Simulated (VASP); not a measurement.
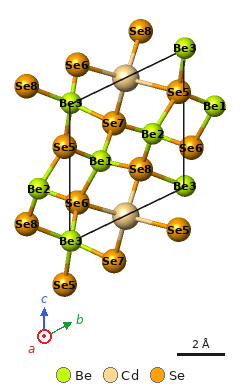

This is the input geometry for a relaxation of crystalline Be3CdSe4 (a generated structure, set up in P1). A ball-and-stick model of the cell of the calculation, reduced to other axes, seen along the a axis. Lengths and directions refer to the drawn axes.

The run lets cell and atoms move.

Computed with VASP 6.6.1, Kohn-Sham DFT of a periodic cell, PBE, VASP PAW PBE potentials, recommended.

Input
```
SYSTEM = Be3CdSe4
PREC = Normal
ENCUT = 520
EDIFF = 1E-5
ISMEAR = 0
SIGMA = 0.05
LREAL = Auto
LASPH = .TRUE.
NELM = 80
ALGO = Fast
ISIF = 3
LWAVE = .FALSE.
LCHARG = .FALSE.
GGA = PE
IBRION = 2
NSW = 110
EDIFFG = -0.03
ISYM = 0
KPAR = 4
```

Command:
```bash
cat potpaw_PBE.64/Be/POTCAR potpaw_PBE.64/Cd/POTCAR potpaw_PBE.64/Se/POTCAR > POTCAR
mpirun -np 4 vasp_std > vasp.out
```

The structure:
```xyz
8
Lattice="-2.6920 2.8070 5.4119 2.7339 -2.6540 5.3555 2.7166 2.6786 -5.3342" Properties=species:S:1:pos:R:3 pbc="T T T"
Be   -0.0340    2.7002    2.6349
Be    2.7542    0.1674    2.6998
Be    2.6840    2.7457    5.4713
Cd    0.0607    0.1271    5.3587
Se    1.2294    1.0110   -1.5278
Se   -1.4730    1.7329    6.8163
Se    1.4814    1.4587    3.8518
Se    4.1071    1.3244    1.5643
```

**What does the optimiser find from here?**

After 11 geometry steps the energy has fallen by 91.4 meV per atom. Largest force component: 1.4 eV/Å at the start, 0.025 eV/Å at the end. The pressure goes from 1.36 to 0.04 GPa. Se5 moves most relative to the cell: 0.17 Å roughly along [0 −3 1]. Largest moves by element: Se 0.17 Å, Be 0.14 Å, Cd 0.11 Å. The volume changes by −0.5 %, with a 5.451 → 5.461 Å (+0.2 %), b 5.486 → 5.465 Å (−0.4 %), c 6.558 → 6.607 Å (+0.7 %), α 66.5° → 65.7°, γ 89.5° → 90.0°. Some distances before and after: Cd4–Se5 2.833 → 2.609 Å, Be2–Se8 2.112 → 2.291 Å, Be2–Se5 2.452 → 2.289 Å, Be3–Se8 2.407 → 2.253 Å. Bond angles that change, for instance: Be2–Se5–Cd4 93.1° → 102.0°, Be2–Se7–Cd4 110.2° → 102.9°, Se5–Be3–Se6 108.2° → 115.1°. The space group stays P1 (No. 1).

After the run, drawn alike:

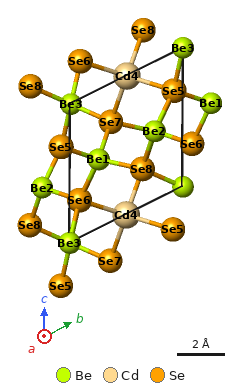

Cost: the PBE cell relaxation behind this (8 atoms in its input) took 13 min on 4 MPI ranks of Intel Xeon Platinum 8375C (Ice Lake). The host was shared with other jobs.

Follow-up:

The output of the VASP run above holds a warning:

```
You have a (more or less) 'small supercell' and for smaller cells
it is recommended to use the reciprocal-space projection scheme!
The real-space optimization is not efficient for small cells and it
is also less accurate ...
Therefore, set LREAL=.FALSE. in the INCAR file.
```

LREAL = Auto evaluates the projectors on a real-space grid. That approximation is meant to save time in large cells, and LREAL = .FALSE. avoids its error.

The run was repeated with this line in the INCAR, all else as before:

```
LREAL = .FALSE.
```

The warning no longer appears.

|  | first run | second run |
| --- | --- | --- |
| relaxed length of the third cell vector (Å) | 6.607 | 6.608 |

Here the values hardly move, which could only be known by checking. The table's cell vectors are those of the input file, which needn't be the axes named or drawn above.

Both runs used VASP 6.6.1, the later one in a build with local bug fixes. The second took 10 min on one core of an Intel Xeon 6975P-C, on a shared host.
